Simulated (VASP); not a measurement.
**Gap, carriers and strain in PbSe**

Aim: the gap of PbSe, the masses at its band edges and their response to strain. The start is a cell from a database of measured crystal structures.

Method: PBE; plane waves and PAW (Pb_d, Se), in the first sound run; inputs show where later runs differ, in VASP 6.6.1.

The experiments to compare with:

For PbSe, cubic rock salt (undoped, melt-grown polycrystalline PbSe, 300 K), “Multiple valence bands convergence and strong phonon scattering lead to high thermoelectric performance in p-type PbSe” (2022, pmc:9296461) gives, by infrared diffuse reflectance: band gap (optical gap from Kubelka-Munk analysis) about 0.24 eV [optical gap from Kubelka-Munk diffuse reflectance of a polycrystalline sample …].

Most raw output is cut from this account.

## Step 1: Set-up

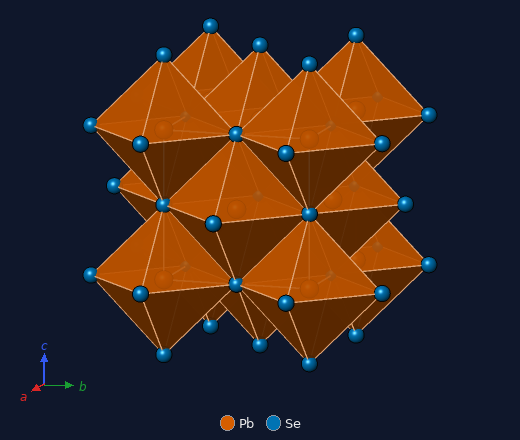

The cell as given, slightly off an axis (lead orange, selenium blue). This picture shows the conventional cell, with its axes. Some periodic images of atoms are drawn too.

As a file:

```
Pb Se
1.0
     0.00000    3.06065    3.06065
     3.06065    0.00000    3.06065
     3.06065    3.06065    0.00000
Pb Se
1 1
Direct
  0.00000 0.00000 0.00000
  0.50000 0.50000 0.50000
```

## Step 2: Relaxation of the atoms

The cell is kept as given; the atoms are relaxed first, so that no residual force shifts the band edges.

File INCAR:

```
SYSTEM = PbSe
PREC = Accurate
ENCUT = 400
EDIFF = 1E-06
NELM = 100
ISMEAR = 0
SIGMA = 0.02
LREAL = .FALSE.
ALGO = Normal
GGA = PE
NBANDS = 16
LORBIT = 11
LWAVE = .FALSE.
LCHARG = .FALSE.
KPAR = 4
IBRION = 2
NSW = 40
ISIF = 2
EDIFFG = -0.005
```

File POSCAR:

```
PbSe
1.0
    0.0000000000      3.0606500000      3.0606500000
    3.0606500000      0.0000000000      3.0606500000
    3.0606500000      3.0606500000      0.0000000000
Pb Se
1 1
Direct
    0.0000000000      0.0000000000      0.0000000000
    0.5000000000      0.5000000000      0.5000000000
```

File KPOINTS:

```
Automatic mesh
0
Gamma
8 8 8
0 0 0
```

Potentials, in the order of the species: Pb_d and Se (PBE family, release 64).

On the command line:

```
$ mpirun -np 4 vasp_std
```

The job ended after 9.4 s (4 MPI ranks of AMD EPYC 7R43, shared host; peak memory 0.52 GiB; 34 s of CPU time).

The gap is read at the computed k points alone, so it is an upper bound if they miss the band edges. The run keeps the 48 symmetry operations of its start, so it cannot find a distortion of lower symmetry.

The forces vanish from the start, and no atom moves.

Numbers from this step:

```yaml
scf_cycles: 12
electrons: 20
bands: 16
irreducible_k_points: 29
symmetry_operations: 48
free_energy_toten: -8.178 eV
fermi_energy: 5.151 eV
pressure: 2.383 GPa
metallic: no
valence_top_at_k: 0.5, 0, 0
conduction_bottom_at_k: 0.5, 0, 0
least_direct_gap_at_k: 0.5, 0, 0
gap_on_the_k_mesh: 0.2913 eV
least_direct_gap_on_the_k_mesh: 0.2913 eV
```

## Step 3: Bands on a dense mesh

A dense even mesh and a path are solved together, since either alone can miss a band edge.

INCAR: that of step 2 with these lines changed.

```diff
@@ -10,3 +10,3 @@
 GGA = PE
-NBANDS = 16
+NBANDS = 22
 LORBIT = 11
@@ -15,5 +15,2 @@
 KPAR = 4
-IBRION = 2
-NSW = 40
 ISIF = 2
-EDIFFG = -0.005
```

POSCAR is that of step 2.

File KPOINTS:

```
Automatic mesh
0
Gamma
12 12 12
0 0 0
```

File KPOINTS_OPT:

```
Line mode
24
Line-mode
Reciprocal
  0.00000000   0.00000000   0.00000000 GAMMA
  0.50000000   0.00000000   0.50000000 X

  0.50000000   0.00000000   0.50000000 X
  0.50000000   0.25000000   0.75000000 W

  0.50000000   0.25000000   0.75000000 W
  0.37500000   0.37500000   0.75000000 K

  0.37500000   0.37500000   0.75000000 K
  0.00000000   0.00000000   0.00000000 GAMMA

  0.00000000   0.00000000   0.00000000 GAMMA
  0.50000000   0.50000000   0.50000000 L

  0.50000000   0.50000000   0.50000000 L
  0.62500000   0.25000000   0.62500000 U

  0.62500000   0.25000000   0.62500000 U
  0.50000000   0.25000000   0.75000000 W

  0.50000000   0.25000000   0.75000000 W
  0.50000000   0.50000000   0.50000000 L

  0.50000000   0.50000000   0.50000000 L
  0.37500000   0.37500000   0.75000000 K

  0.62500000   0.25000000   0.62500000 U
  0.50000000   0.00000000   0.50000000 X
```

On the command line:

```
$ mpirun -np 4 vasp_std
```

The job ended after 73 s (4 MPI ranks; peak memory 0.75 GiB).

This step gave:

- bands: 22
- irreducible k-points: 72
- free energy (TOTEN): -8.177 eV
- Fermi energy: 5.266 eV
- pressure: 2.393 GPa
- least gap on mesh and path: 0.2910 eV
- least direct gap on mesh and path: 0.2910 eV

The electronic bands at the labelled points (eV, zero at the valence-band top; v1 is the highest filled band, c1 the lowest empty one):

```
    point     v4     v3     v2     v1    c1    c2    c3    c4
        Γ  -6.31  -1.88  -1.88  -1.88  4.71  4.71  4.71  6.51
        X  -7.39  -4.99  -3.24  -3.24  3.69  5.61  5.61  6.05
        W  -8.02  -4.23  -4.23  -0.79  1.89  4.95  4.95  7.73
        K  -8.04  -4.58  -2.73  -2.40  3.39  4.01  5.44  5.82
        Γ  -6.31  -1.88  -1.88  -1.88  4.71  4.71  4.71  6.51
        L  -8.81  -1.47  -1.47   0.00  0.29  1.70  1.70  8.55
        U  -8.04  -4.58  -2.73  -2.40  3.39  4.01  5.44  5.82
        W  -8.02  -4.23  -4.23  -0.79  1.89  4.95  4.95  7.73
        L  -8.81  -1.47  -1.47   0.00  0.29  1.70  1.70  8.55
        K  -8.04  -4.58  -2.73  -2.40  3.39  4.01  5.44  5.82
jump to U  -8.04  -4.58  -2.73  -2.40  3.39  4.01  5.44  5.82
        X  -7.39  -4.99  -3.24  -3.24  3.69  5.61  5.61  6.05
```

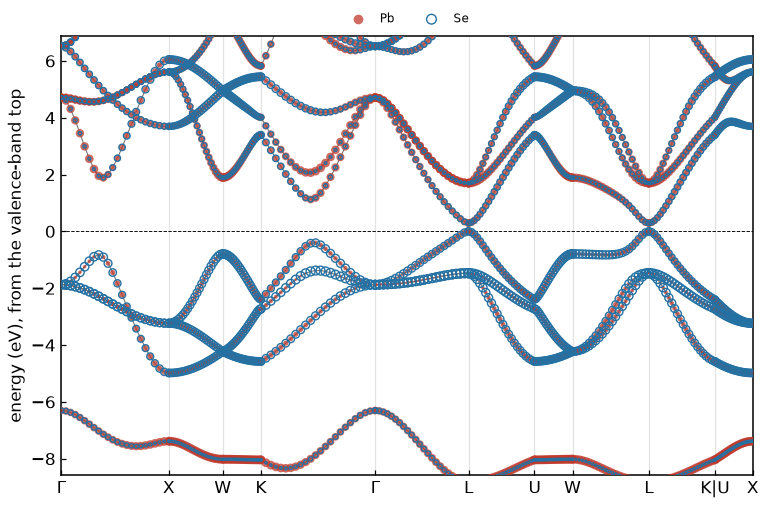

Electronic bands along the path; dots are coloured as in the legend, and their area grows with the weight.

The path shows a direct gap of 0.29 eV (valence top at L, conduction bottom at L).

## Step 4: Effective masses

Masses follow from the curvature at each edge; two step lengths test the parabola and the numerical noise.

File INCAR:

```
SYSTEM = PbSe
PREC = Accurate
ENCUT = 400
EDIFF = 1E-08
NELM = 100
ISMEAR = 0
SIGMA = 0.02
LREAL = .FALSE.
ALGO = Normal
GGA = PE
NBANDS = 16
LORBIT = 11
LWAVE = .FALSE.
LCHARG = .FALSE.
KPAR = 4
```

POSCAR is that of step 3.

File KPOINTS:

```
Automatic mesh
0
Gamma
8 8 8
0 0 0
```

File KPOINTS_OPT:

```
points round the band edges
26
Reciprocal
  0.5000000000   0.0000000000   0.0000000000 1
  0.5000000000   0.0000000000   0.0000000000 1
  0.5000000000  -0.0038969406  -0.0038969406 1
  0.5000000000   0.0038969406   0.0038969406 1
  0.4961030594   0.0000000000  -0.0038969406 1
  0.5038969406   0.0000000000   0.0038969406 1
  0.4961030594  -0.0038969406   0.0000000000 1
  0.5038969406   0.0038969406   0.0000000000 1
  0.5000000000  -0.0146135273  -0.0146135273 1
  0.5000000000   0.0146135273   0.0146135273 1
  0.4853864727   0.0000000000  -0.0146135273 1
  0.5146135273   0.0000000000   0.0146135273 1
  0.4853864727  -0.0146135273   0.0000000000 1
  0.5146135273   0.0146135273   0.0000000000 1
  0.5000000000  -0.0038969406  -0.0038969406 1
  0.5000000000   0.0038969406   0.0038969406 1
  0.4961030594   0.0000000000  -0.0038969406 1
  0.5038969406   0.0000000000   0.0038969406 1
  0.4961030594  -0.0038969406   0.0000000000 1
  0.5038969406   0.0038969406   0.0000000000 1
  0.5000000000  -0.0146135273  -0.0146135273 1
  0.5000000000   0.0146135273   0.0146135273 1
  0.4853864727   0.0000000000  -0.0146135273 1
  0.5146135273   0.0000000000   0.0146135273 1
  0.4853864727  -0.0146135273   0.0000000000 1
  0.5146135273   0.0146135273   0.0000000000 1
```

On the command line:

```
$ mpirun -np 4 vasp_std
```

Wall time 17 s (4 MPI ranks); peak memory 0.56 GiB; 63 s of CPU time.

Numbers from this step:

| Property | Result |
| --- | --- |
| SCF cycles | 15 |
| bands | 16 |
| irreducible k-points | 29 |
| free energy (TOTEN) | -8.178 eV |
| Fermi energy | 5.151 eV |
| pressure | 2.391 GPa |

Central differences; holes have negative curvature. Effective masses along the Cartesian axes:

```
edge  band from the gap  direction  step (Å⁻¹)  mass (electron masses)
 VBM                 -1          x       0.008                  -0.105
 VBM                 -1          y       0.008                  -0.105
 VBM                 -1          z       0.008                  -0.105
 VBM                 -1          x        0.03                 -0.1149
 VBM                 -1          y        0.03                 -0.1149
 VBM                 -1          z        0.03                 -0.1149
 CBM                  1          x       0.008                  0.1152
 CBM                  1          y       0.008                  0.1152
 CBM                  1          z       0.008                  0.1152
 CBM                  1          x        0.03                  0.1264
 CBM                  1          y        0.03                  0.1264
 CBM                  1          z        0.03                  0.1264
```

At 2.4 GPa the cell is away from the equilibrium volume of this level: left free, it would expand.

## Step 5: Bands with spin-orbit coupling

This step: PBE, spin-orbit coupling; plane waves and PAW (Pb_d, Se) (VASP 6.6.1).

Spin-orbit coupling can split and shift the band edges, more so for heavy elements, so the bands are solved again with spinors.

File INCAR:

```
SYSTEM = PbSe
PREC = Accurate
ENCUT = 400
EDIFF = 1E-06
NELM = 100
ISMEAR = 0
SIGMA = 0.02
LREAL = .FALSE.
ALGO = Normal
GGA = PE
LNONCOLLINEAR = .TRUE.
MAGMOM = 0 0 0 0 0 0
NBANDS = 32
GGA_COMPAT = .FALSE.
LASPH = .TRUE.
LSORBIT = .TRUE.
LORBIT = 11
LWAVE = .FALSE.
LCHARG = .FALSE.
KPAR = 4
ISIF = 2
```

POSCAR is that of step 4.

KPOINTS is that of step 4.

File KPOINTS_OPT:

```
Line mode
16
Line-mode
Reciprocal
  0.00000000   0.00000000   0.00000000 GAMMA
  0.50000000   0.00000000   0.50000000 X

  0.50000000   0.00000000   0.50000000 X
  0.50000000   0.25000000   0.75000000 W

  0.50000000   0.25000000   0.75000000 W
  0.37500000   0.37500000   0.75000000 K

  0.37500000   0.37500000   0.75000000 K
  0.00000000   0.00000000   0.00000000 GAMMA

  0.00000000   0.00000000   0.00000000 GAMMA
  0.50000000   0.50000000   0.50000000 L

  0.50000000   0.50000000   0.50000000 L
  0.62500000   0.25000000   0.62500000 U

  0.62500000   0.25000000   0.62500000 U
  0.50000000   0.25000000   0.75000000 W

  0.50000000   0.25000000   0.75000000 W
  0.50000000   0.50000000   0.50000000 L

  0.50000000   0.50000000   0.50000000 L
  0.37500000   0.37500000   0.75000000 K

  0.62500000   0.25000000   0.62500000 U
  0.50000000   0.00000000   0.50000000 X
```

On the command line:

```
$ mpirun -np 4 vasp_ncl
```

Run time: 2.3 min. Hardware: 4 MPI ranks; peak memory 1.1 GiB.

LASPH is switched on together with spin-orbit coupling, so the change from the scalar run holds both. VASP adds spin-orbit coupling inside the spheres on scalar-relativistic partial waves, which describe the 6p1/2 states imperfectly, so such gaps can be off by a tenth of an eV or more.

This step gave:

```
SCF cycles                        : 13
bands                             : 32
free energy (TOTEN)               : -8.602 eV
Fermi energy                      : 5.010 eV
pressure                          : 2.046 GPa
least gap on mesh and path        : 0.09580 eV
least direct gap on mesh and path : 0.09590 eV
valence top at k                  : 0.5, 0.5, 0.5
```

The spin moment in the PAW sphere vanishes on all atoms.

On-site spin-orbit energy by atom:

```
atom  on-site spin-orbit energy (eV)
 Pb1                          -0.848
 Se2                          -0.049
```

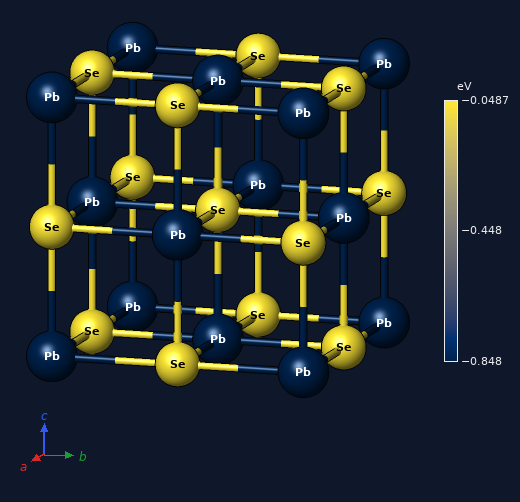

Atoms coloured by on-site spin-orbit energy. Some periodic images of atoms are drawn too.

Electronic bands along the path, in eV, zero at the valence-band top; v1 is the highest filled band, c1 the lowest empty one:

```
    point     v4     v3     v2     v1    c1    c2    c3    c4
        Γ  -1.63  -1.63  -1.63  -1.63  3.32  3.32  5.50  5.50
        X  -3.42  -3.42  -2.96  -2.96  3.81  3.81  4.78  4.78
        W  -4.09  -4.09  -0.73  -0.73  1.82  1.82  4.96  4.96
        K  -2.78  -2.78  -2.25  -2.25  3.15  3.15  4.21  4.21
        Γ  -1.63  -1.63  -1.63  -1.63  3.32  3.32  5.50  5.50
        L  -1.31  -1.31   0.00   0.00  0.10  0.10  1.50  1.50
        U  -2.78  -2.78  -2.25  -2.25  3.15  3.15  4.21  4.21
        W  -4.09  -4.09  -0.73  -0.73  1.82  1.82  4.96  4.96
        L  -1.31  -1.31   0.00   0.00  0.10  0.10  1.50  1.50
        K  -2.78  -2.78  -2.25  -2.25  3.15  3.15  4.21  4.21
jump to U  -2.78  -2.78  -2.25  -2.25  3.15  3.15  4.21  4.21
        X  -3.42  -3.42  -2.96  -2.96  3.81  3.81  4.78  4.78
```

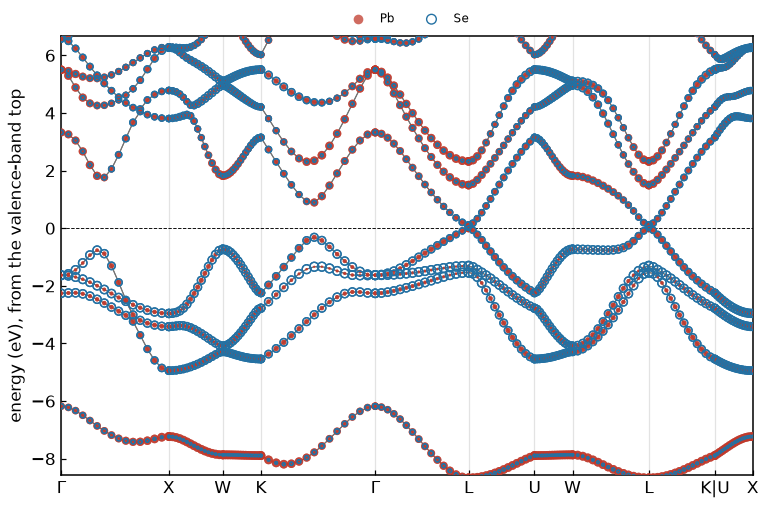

Electronic bands along the path; dots are coloured as in the legend, and their area grows with the weight.

## Step 6: Effective masses with spin-orbit coupling

The masses are taken again with the coupling, at the edges of the step before.

INCAR: that of step 5 with these lines changed.

```diff
@@ -3,3 +3,3 @@
 ENCUT = 400
-EDIFF = 1E-06
+EDIFF = 1E-08
 NELM = 100
@@ -20,2 +20 @@
 KPAR = 4
-ISIF = 2
```

POSCAR is that of step 5.

KPOINTS is that of step 5.

File KPOINTS_OPT:

```
points round the band edges
26
Reciprocal
  0.5000000000   0.5000000000   0.5000000000 1
  0.5000000000   0.0000000000   0.0000000000 1
  0.5000000000   0.4961030594   0.4961030594 1
  0.5000000000   0.5038969406   0.5038969406 1
  0.4961030594   0.5000000000   0.4961030594 1
  0.5038969406   0.5000000000   0.5038969406 1
  0.4961030594   0.4961030594   0.5000000000 1
  0.5038969406   0.5038969406   0.5000000000 1
  0.5000000000   0.4853864727   0.4853864727 1
  0.5000000000   0.5146135273   0.5146135273 1
  0.4853864727   0.5000000000   0.4853864727 1
  0.5146135273   0.5000000000   0.5146135273 1
  0.4853864727   0.4853864727   0.5000000000 1
  0.5146135273   0.5146135273   0.5000000000 1
  0.5000000000  -0.0038969406  -0.0038969406 1
  0.5000000000   0.0038969406   0.0038969406 1
  0.4961030594   0.0000000000  -0.0038969406 1
  0.5038969406   0.0000000000   0.0038969406 1
  0.4961030594  -0.0038969406   0.0000000000 1
  0.5038969406   0.0038969406   0.0000000000 1
  0.5000000000  -0.0146135273  -0.0146135273 1
  0.5000000000   0.0146135273   0.0146135273 1
  0.4853864727   0.0000000000  -0.0146135273 1
  0.5146135273   0.0000000000   0.0146135273 1
  0.4853864727  -0.0146135273   0.0000000000 1
  0.5146135273   0.0146135273   0.0000000000 1
```

On the command line:

```
$ mpirun -np 4 vasp_ncl
```

Wall time 61 s (4 MPI ranks); peak memory 1.1 GiB.

Numbers from this step:

| Item | Value |
| --- | --- |
| SCF cycles | 17 |
| Fermi energy | 5.011 eV |
| pressure | 2.052 GPa |

The spin moment in the PAW sphere vanishes on all atoms.

On-site spin-orbit energy by atom:

```
atom  on-site spin-orbit energy (eV)
 Pb1                          -0.848
 Se2                          -0.049
```

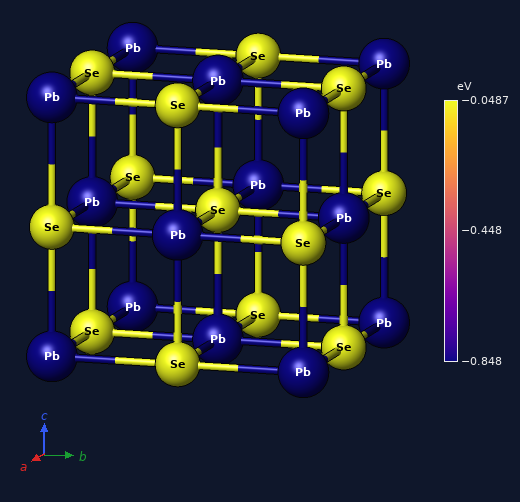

Atoms coloured by on-site spin-orbit energy. Some periodic images of atoms are drawn too.

Central differences; holes have negative curvature. Effective masses along the Cartesian axes:

```
edge  band from the gap  direction  step (Å⁻¹)  mass (electron masses)
 VBM                 -1          x       0.008                -0.06726
 VBM                 -2          x       0.008                -0.06726
 VBM                 -1          y       0.008                -0.06726
 VBM                 -2          y       0.008                -0.06726
 VBM                 -1          z       0.008                -0.06726
 VBM                 -2          z       0.008                -0.06726
 VBM                 -1          x        0.03                -0.09103
 VBM                 -2          x        0.03                -0.09103
 VBM                 -1          y        0.03                -0.09103
 VBM                 -2          y        0.03                -0.09103
 VBM                 -1          z        0.03                -0.09103
 VBM                 -2          z        0.03                -0.09103
 CBM                  1          x       0.008                 0.06436
 CBM                  2          x       0.008                 0.06436
 CBM                  1          y       0.008                 0.06436
 CBM                  2          y       0.008                 0.06436
 CBM                  1          z       0.008                 0.06436
 CBM                  2          z       0.008                 0.06436
 CBM                  1          x        0.03                 0.08577
 CBM                  2          x        0.03                 0.08577
 CBM                  1          y        0.03                 0.08577
 CBM                  2          y        0.03                 0.08577
 CBM                  1          z        0.03                 0.08577
 CBM                  2          z        0.03                 0.08577
```

## Step 7: Dielectric tensor, Born charges and zone-centre modes

This step: PBE; plane waves and PAW (Pb_d, Se) (VASP 6.6.1).

Perturbation theory gives the screening, the Born charges and the zone-centre modes; it wants a tight threshold.

File INCAR:

```
SYSTEM = PbSe
PREC = Accurate
ENCUT = 400
EDIFF = 1E-08
NELM = 100
ISMEAR = 0
SIGMA = 0.02
LREAL = .FALSE.
ALGO = Normal
GGA = PE
NBANDS = 16
LORBIT = 11
LWAVE = .FALSE.
LCHARG = .FALSE.
KPAR = 4
IBRION = 8
LEPSILON = .TRUE.
```

POSCAR is that of step 6.

File KPOINTS:

```
Automatic mesh
0
Gamma
12 12 12
0 0 0
```

On the command line:

```
$ mpirun -np 4 vasp_std
```

Wall time 7.4 min (4 MPI ranks); peak memory 1.5 GiB; 29 min of CPU time.

Energies printed during the response cycles are not total energies of the cell. With a direct gap this small, the dielectric response converges slowly with the mesh, so tensor and charges are uncertain; a mesh that holds the point of the least gap tends to give too large a tensor.

This step gave:

```yaml
bands: 16
irreducible_k_points: 72
pressure_of_the_cell: 2.405 GPa
largest_force_of_the_cell: 0 eV/Å
fermi_energy: 5.232 eV
valence_top_at_k: 0.5, 0, 0
gap_on_the_k_mesh: 0.2910 eV
least_direct_gap_on_the_k_mesh: 0.2910 eV
```

Electronic dielectric tensor with local fields:

```
24.48  0.00  0.00
 0.00 24.48  0.00
 0.00  0.00 24.48
```

Ionic part of the static dielectric tensor:

```
98.40  0.00  0.00
 0.00 98.40  0.00
 0.00  0.00 98.40
```

Born effective charge (e), principal values of the symmetric part by kind of site:

```
atom  atoms with these values    low  middle   high   mean
 Pb1                        1   4.64    4.64   4.64   4.64
 Se2                        1  -4.64   -4.64  -4.64  -4.64
```

In full for Se2:

```
-4.64  0.00  0.00
 0.00 -4.64  0.00
 0.00  0.00 -4.64
```

Lines of the infrared spectrum (strongest = 100):

```
position (cm⁻¹)  lines merged  squared mode dipole, relative
             57             3                            100
```

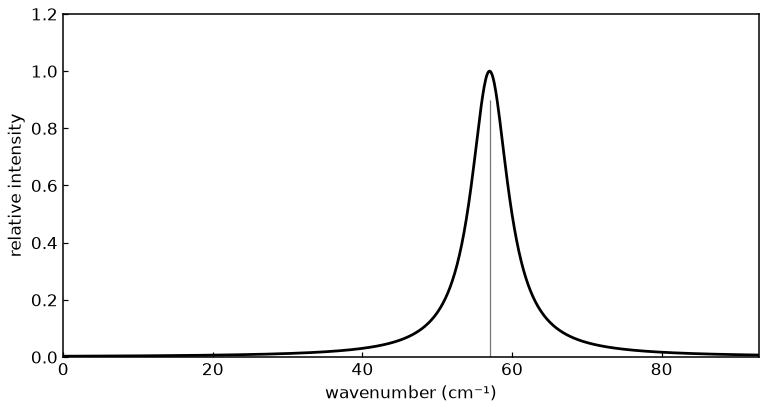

The infrared spectrum, broadened with Lorentzians of width 6 cm⁻¹; bars mark the lines.

Transverse limit, no LO-TO splitting. The modes at Γ (shares of kinetic energy by element, %):

```
mode  frequency (cm⁻¹)  symmetry      IR  Pb %  Se %
   1              -0.6  acoustic  4.4e-5    71    29
   2              -0.6  acoustic  4.4e-5    71    29
   3              -0.6  acoustic  4.4e-5    71    29
   4              57.0       T1u    0.38    29    71
   5              57.0       T1u    0.38    29    71
   6              57.0       T1u    0.38    29    71
```

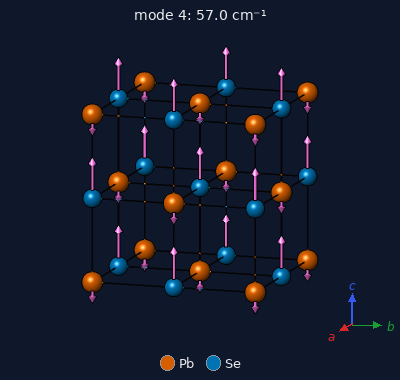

Displacement patterns of mode 4 at Γ; arrows are exaggerated. Some periodic images of atoms are drawn too.

## A fault in the set-up: too coarse a k mesh for the dielectric tensor

The dielectric tensor of the phonon run in step 7 comes from a 12×12×12 mesh. It converges far more slowly with the k mesh than the energy does, because the transitions with the least energy weigh most and often lie in a small part of the zone. VASP doesn't warn of that, so only denser meshes can show it.

The rerun has a denser mesh (without the modes, to save time). Changes to INCAR:

```diff
-IBRION = 8
```

KPOINTS:

```
Automatic mesh
0
Gamma
36 36 36
0 0 0
```

The runs of the test:

| run | k mesh | ε∞ xx | Born charge xx of the first Pb (e) | Born charge xx of the first Se (e) | wall time |
| --- | --- | --- | --- | --- | --- |
| first run | 12×12×12 | 24.480 | 4.641 | -4.641 | 7.4 min |
| the same again | 12×12×12 | 24.480 | 4.641 | -4.641 | 58 s |
| test | 18×18×18 | 22.609 | 4.798 | -4.798 | 86 s |
| test | 24×24×24 | 22.255 | 4.822 | -4.822 | 2.9 min |
| rerun | 36×36×36 | 22.135 | 4.828 | -4.828 | 9.6 min |

The last two rows agree within 0.120 in ε∞ and 0.006 e, so these results are converged in this setting to about that. The first run was on 4 MPI ranks of AMD EPYC 7R43 (Zen 3), shared host. The new runs used another build of VASP 6.6.1, on 32 MPI ranks of AMD EPYC (Zen 4) in a virtual machine, shared host.

ε∞ xx goes from 24.480 to 22.135 (-9.6 %), the Born charge xx of the first Pb goes from 4.641 to 4.828 e (+4.0 %) and the Born charge xx of the first Se goes from -4.641 to -4.828 e (+4.0 %). The new values replace the first ones. The other numbers above are still those of the first settings.

(Continued in part 2 of 2.)

[Lines on the potential files, build, host, timing and source positions are cut from VASP's logs without a mark.]

[Logs are printed without paths, hosts, clocks, repeated set-up lines and the standing remarks that a program may print on its own settings, such as how far it seeks lower states.]

[Hosts, paths, dates, database ids (printed as entryN), source tags and the programs' standing remarks are cut or masked in the printed files.]

[In band tables of VASP the shares of atoms and orbitals are scaled to a sum of 1 inside the atoms' spheres.]
